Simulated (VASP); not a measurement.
# A VASP study of HfS2 (PBE): structure first, properties next, part 5 of 7

Aim: relax HfS2 with PBE, compute its properties on that cell and hold them against experiment. The start is a computed cell from the Materials Project.

VASP 6.6.1; PBE; plane waves and PAW (Hf_pv, S).

So far, gap on the k-mesh (eV): 1.28 in steps 2, 3 and 6. The relaxed cell has a = 3.647, c = 6.614 Å (conventional setting).

## (7) Zone-centre phonons (PBE) (continued)

Parts of OUTCAR (step 7):

```text
   NELECT =      22.0000    total number of electrons

  Total        0.0083108      0.0083108      0.0132532      0.0000000      0.0000000      0.0000000
  in kB        0.1747809      0.1747809      0.2787222      0.0000000      0.0000000      0.0000000
  external PRESSURE =       0.2094280 kB  Pullay stress =       0.0000000 kB

 POSITION                                       TOTAL-FORCE (eV/Angst)
 -----------------------------------------------------------------------------------
      0.00000      0.00000      0.00000         0.000000      0.000000      0.000000
      1.82352      1.05281      5.17150        -0.000000      0.000000      0.005255
     -0.00000      2.10562      1.44225         0.000000     -0.000000     -0.005255
 -----------------------------------------------------------------------------------
    total drift:                                0.000000      0.000000     -0.000000

 MACROSCOPIC STATIC DIELECTRIC TENSOR (including local field effects in DFT)
 ------------------------------------------------------
          10.367110    -0.000000     0.000000
          -0.000000    10.367110     0.000000
           0.000000     0.000000     3.546315
 ------------------------------------------------------

 PIEZOELECTRIC TENSOR (including local field effects)  for field in x, y, z        (C/m^2)
          XX          YY          ZZ          XY          YZ          ZX
  --------------------------------------------------------------------------------
  x     0.00000     0.00000     0.00000     0.00000     0.00000     0.00000
  y     0.00000     0.00000     0.00000     0.00000     0.00000     0.00000
  z     0.00000     0.00000     0.00000     0.00000     0.00000     0.00000

 BORN EFFECTIVE CHARGES (including local field effects) (in |e|, cummulative output)
 ---------------------------------------------------------------------------------
 ion    1
    1     7.34979     0.00000     0.00000
    2     0.00000     7.34979    -0.00000
    3     0.00000    -0.00000     1.44567
 ion    2
    1    -3.67490     0.00000     0.00000
    2     0.00000    -3.67490     0.00000
    3     0.00000     0.00000    -0.72283
 ion    3
    1    -3.67490     0.00000     0.00000
    2     0.00000    -3.67490     0.00000
    3     0.00000     0.00000    -0.72283

 Eigenvectors and eigenvalues of the dynamical matrix
 ----------------------------------------------------

   1 f  =    9.475734 THz    59.537792 2PiTHz  316.076461 cm-1    39.188469 meV
             X         Y         Z           dx          dy          dz
      0.000000  0.000000  0.000000    -0.000000    0.000000   -0.000000
      1.823523  1.052812  5.171504    -0.000000    0.000000   -0.707107
     -0.000000  2.105624  1.442245     0.000000   -0.000000    0.707107

   2 f  =    9.077343 THz    57.034630 2PiTHz  302.787581 cm-1    37.540859 meV
             X         Y         Z           dx          dy          dz
      0.000000  0.000000  0.000000    -0.000000   -0.000000    0.514234
      1.823523  1.052812  5.171504    -0.000000    0.000000   -0.606450
     -0.000000  2.105624  1.442245     0.000000   -0.000000   -0.606450

   3 f  =    7.556090 THz    47.476315 2PiTHz  252.044040 cm-1    31.249464 meV
             X         Y         Z           dx          dy          dz
      0.000000  0.000000  0.000000    -0.000000   -0.000000    0.000000
      1.823523  1.052812  5.171504    -0.000082   -0.707107    0.000000
     -0.000000  2.105624  1.442245     0.000082    0.707107    0.000000

   4 f  =    7.556090 THz    47.476315 2PiTHz  252.044040 cm-1    31.249464 meV
             X         Y         Z           dx          dy          dz
      0.000000  0.000000  0.000000    -0.000000   -0.000000    0.000000
      1.823523  1.052812  5.171504     0.707107   -0.000082   -0.000000
     -0.000000  2.105624  1.442245    -0.707107    0.000082   -0.000000

   5 f  =    4.076422 THz    25.612917 2PiTHz  135.974813 cm-1    16.858721 meV
             X         Y         Z           dx          dy          dz
      0.000000  0.000000  0.000000    -0.000118    0.512835   -0.000000
      1.823523  1.052812  5.171504     0.000140   -0.607042   -0.000000
     -0.000000  2.105624  1.442245     0.000140   -0.607042   -0.000000

   6 f  =    4.076422 THz    25.612917 2PiTHz  135.974813 cm-1    16.858721 meV
             X         Y         Z           dx          dy          dz
      0.000000  0.000000  0.000000    -0.512835   -0.000118   -0.000000
      1.823523  1.052812  5.171504     0.607042    0.000140    0.000000
     -0.000000  2.105624  1.442245     0.607042    0.000140    0.000000

   7 f/i=    0.001107 THz     0.006958 2PiTHz    0.036938 cm-1     0.004580 meV
             X         Y         Z           dx          dy          dz
      0.000000  0.000000  0.000000    -0.000000   -0.000000   -0.857650
      1.823523  1.052812  5.171504    -0.000000   -0.000000   -0.363618
     -0.000000  2.105624  1.442245    -0.000000   -0.000000   -0.363618

   8 f/i=    0.006150 THz     0.038642 2PiTHz    0.205145 cm-1     0.025435 meV
             X         Y         Z           dx          dy          dz
      0.000000  0.000000  0.000000    -0.417503    0.750128   -0.000000
      1.823523  1.052812  5.171504    -0.176355    0.316857   -0.000000
     -0.000000  2.105624  1.442245    -0.176355    0.316857   -0.000000

   9 f/i=    0.006150 THz     0.038642 2PiTHz    0.205145 cm-1     0.025435 meV
             X         Y         Z           dx          dy          dz
      0.000000  0.000000  0.000000    -0.750128   -0.417503    0.000000
      1.823523  1.052812  5.171504    -0.316857   -0.176355    0.000000
     -0.000000  2.105624  1.442245    -0.316857   -0.176355    0.000000

 MACROSCOPIC STATIC DIELECTRIC TENSOR IONIC CONTRIBUTION
 ------------------------------------------------------
          40.108436    -0.000000    -0.000000
          -0.000000    40.108436     0.000000
          -0.000000     0.000000     0.312012
 ------------------------------------------------------

 ELASTIC MODULI CONTR FROM IONIC RELAXATION (kBar)
 Direction    XX          YY          ZZ          XY          YZ          ZX
 --------------------------------------------------------------------------------
 XX        -403.9914   -276.4550   -585.0333      0.0000    209.1779     -0.0000
 YY        -276.4550   -403.9914   -585.0333      0.0000   -209.1779     -0.0000
 ZZ        -585.0333   -585.0333  -1005.9982      0.0000     -0.0000     -0.0000
 XY           0.0000      0.0000      0.0000    -63.7682      0.0000    191.7107
 YZ         209.1779   -209.1779     -0.0000      0.0000   -686.1630     -0.0000
 ZX          -0.0000     -0.0000     -0.0000    191.7107     -0.0000   -576.3528
 --------------------------------------------------------------------------------

 PIEZOELECTRIC TENSOR IONIC CONTR  for field in x, y, z        (C/m^2)
          XX          YY          ZZ          XY          YZ          ZX
  --------------------------------------------------------------------------------
  x     0.00000    -0.00000     0.00000    -0.00000    -0.00000     0.00000
  y     0.00000    -0.00000     0.00000     0.00000    -0.00000    -0.00000
  z     0.00000     0.00000     0.00000     0.00000     0.00000    -0.00000

[... 8 parts as in an earlier step ...]

[... 3 further parts left out ...]
```

Energies printed during the response cycles are not total energies of the cell. The dielectric response converges more slowly with the mesh than energies do, so tensor and charges may still move on a finer one.

Numbers from this step:

```
bands                          : 17
irreducible k-points           : 17
pressure of the cell           : 0.02094 GPa
largest force of the cell      : 0.005255 eV/Å
Fermi energy                   : 2.338 eV
conduction bottom at k         : 0.5, 0, 0.3333
gap on the k-mesh              : 1.279 eV
least direct gap on the k-mesh : 2.075 eV
```

Electronic dielectric tensor with local fields:

```
10.37  0.00  0.00
 0.00 10.37  0.00
 0.00  0.00  3.55
```

Ionic part of the static dielectric tensor:

```
40.11  0.00  0.00
 0.00 40.11  0.00
 0.00  0.00  0.31
```

Born effective charge (e), principal values of the symmetric part by kind of site:

```csv
atom,atoms with these values,low,middle,high,mean
Hf1,1,1.45,7.35,7.35,5.38
S2,2,-3.67,-3.67,-0.72,-2.69
```

In full for Hf1:

```
7.35 0.00 0.00
0.00 7.35 0.00
0.00 0.00 1.45
```

Infrared lines, with heights relative to the strongest:

```csv
position (cm⁻¹),lines merged,"squared mode dipole, relative"
136,2,100
252,2,0.0
303,1,1.9
316,1,0.0
```

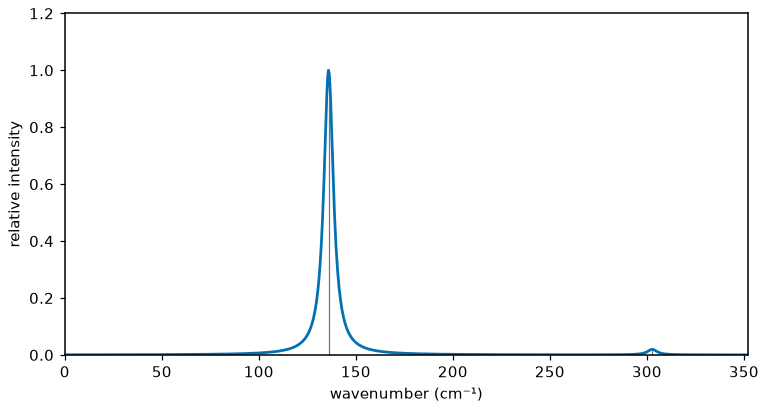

The infrared spectrum, broadened with Lorentzians of width 6 cm⁻¹; bars mark the lines.

Transverse limit, no LO-TO splitting. The modes at Γ (shares of kinetic energy by element, %):

```csv
mode,frequency (cm⁻¹),symmetry,IR,Hf %,S %
1,-0.2,acoustic,2.5e-6,74,26
2,-0.2,acoustic,2.5e-6,74,26
3,0.0,acoustic,1.1e-9,74,26
4,136.0,Eu,1.1,26,74
5,136.0,Eu,1.1,26,74
6,252.0,Eg,0,0,100
7,252.0,Eg,0,0,100
8,302.8,A2u,0.044,26,74
9,316.1,A1g,0,0,100
```

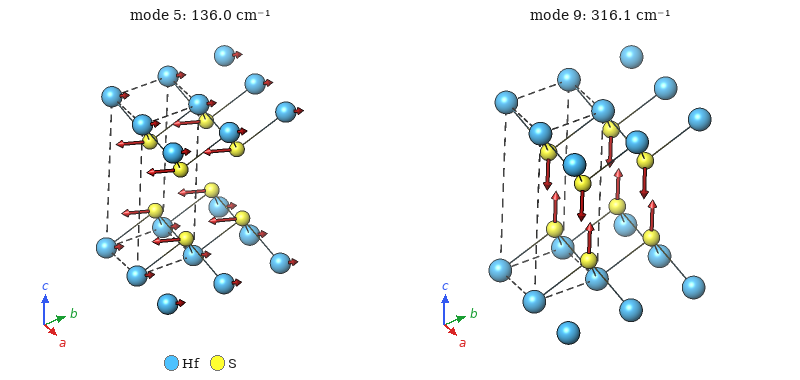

Displacement patterns of modes 5 and 9 at Γ; arrows are exaggerated. Bonds to atoms that aren't drawn are left out. 2×2×1 cells are drawn. Some periodic images of atoms are drawn too.

The Born charges sum to zero; the printed set may have that rule imposed, so this is no test. By the characters of their eigenvectors the optical modes sort into (cm⁻¹) Raman active: Eg 252, A1g 316; infrared active: Eu 136, A2u 303. With a centre of inversion no mode is active in both.

Wall times in the study that this comes from, which may hold more runs than are used here (VASP, PBE, HfS2, 3 atoms, cutoff 400 eV), all on 2 MPI ranks of AMD EPYC 7R43 (Zen 3), shared host:

| run | k-mesh | runs | wall time |
| --- | --- | --- | --- |
| cell relaxation | 6×6×3 | 2 | 23 s to 2.5 min each |
| SCF | 6×6×3 | 1 | 23 s |
| SCF and bands | 6×6×3 | 1 | 1.8 min |
| SCF and DOS | 9×9×5 | 1 | 47 s |
| DFPT phonons and dielectric response | 6×6×3 | 1 | 6.6 min |
| dielectric response | 7×7×4 | 1 | 4.4 min |
| SCF and optical response | 9×9×5 | 1 | 55 s |

## Correction: LASPH was left off and too coarse a k mesh for the dielectric tensor

The input of the phonon run of HfS2 at PBE doesn't set LASPH, which is off by default. Inside the PAW spheres, exchange and correlation then miss part of what the density's non-spherical shape contributes. That usually matters most for d and f shells, such as those of Hf, and VASP doesn't warn of it.

The dielectric tensor of the same run comes from a 6×6×3 mesh. It converges far more slowly with the k mesh than the energy does, because the transitions with the least energy weigh most and often lie in a small part of the zone. VASP doesn't warn of that, so only denser meshes can show it.

The rerun turns LASPH on and has a denser mesh (without the modes, to save time). Changes to INCAR:

```diff
-IBRION = 8
+LASPH = .TRUE.
```

KPOINTS:

```
Automatic mesh
0
Gamma
18 18 9
0 0 0
```

VASP rounds the bands to 24 for these ranks. The runs side by side:

| run | LASPH | k mesh | ε∞ xx | Born charge xx of the first Hf (e) | Born charge zz of the first Hf (e) | Born charge xx of the first S (e) | wall time |
| --- | --- | --- | --- | --- | --- | --- | --- |
| first run | off | 6×6×3 | 10.367 | 7.350 | 1.446 | -3.675 | 6.6 min |
| the same again | off | 6×6×3 | 10.368 | 7.350 | 1.446 | -3.675 | 75 s |
| test | on | 9×9×5 | 9.207 | 6.811 | 1.424 | -3.405 | 83 s |
| test | on | 12×12×6 | 8.956 | 6.729 | 1.421 | -3.364 | 2.3 min |
| rerun | on | 18×18×9 | 8.897 | 6.714 | 1.422 | -3.357 | 5.7 min |

The last two rows agree within 0.060 in ε∞ and 0.015 e, so these results are converged in these settings to about that. The first run was on 2 MPI ranks of AMD EPYC 7R43 (Zen 3), shared host. The new runs used another build of VASP 6.6.1, on 16 MPI ranks of AMD EPYC (Zen 3) in a virtual machine, shared host.

ε∞ xx goes from 10.367 to 8.897 (-14.2 %), the Born charge xx of the first Hf goes from 7.350 to 6.714 e (-8.6 %) and the Born charge xx of the first S goes from -3.675 to -3.357 e (-8.6 %). The new values replace the first ones. The other numbers above are still those of the first settings.

[end of part 5 of 7]

[Lines on the potential files, build, host, timing and source positions are cut from VASP's logs without a mark.]

[Logs are printed without paths, hosts, clocks, repeated set-up lines and the standing remarks that a program may print on its own settings, such as how far it seeks lower states.]

[Hosts, paths, dates, database ids (printed as entryN), source tags and the programs' standing remarks are cut or masked in the printed files.]

[A measured line is paired with the nearest computed mode of its activity, which favours agreement.]

[In band tables of VASP the shares of atoms and orbitals are scaled to a sum of 1 inside the atoms' spheres.]
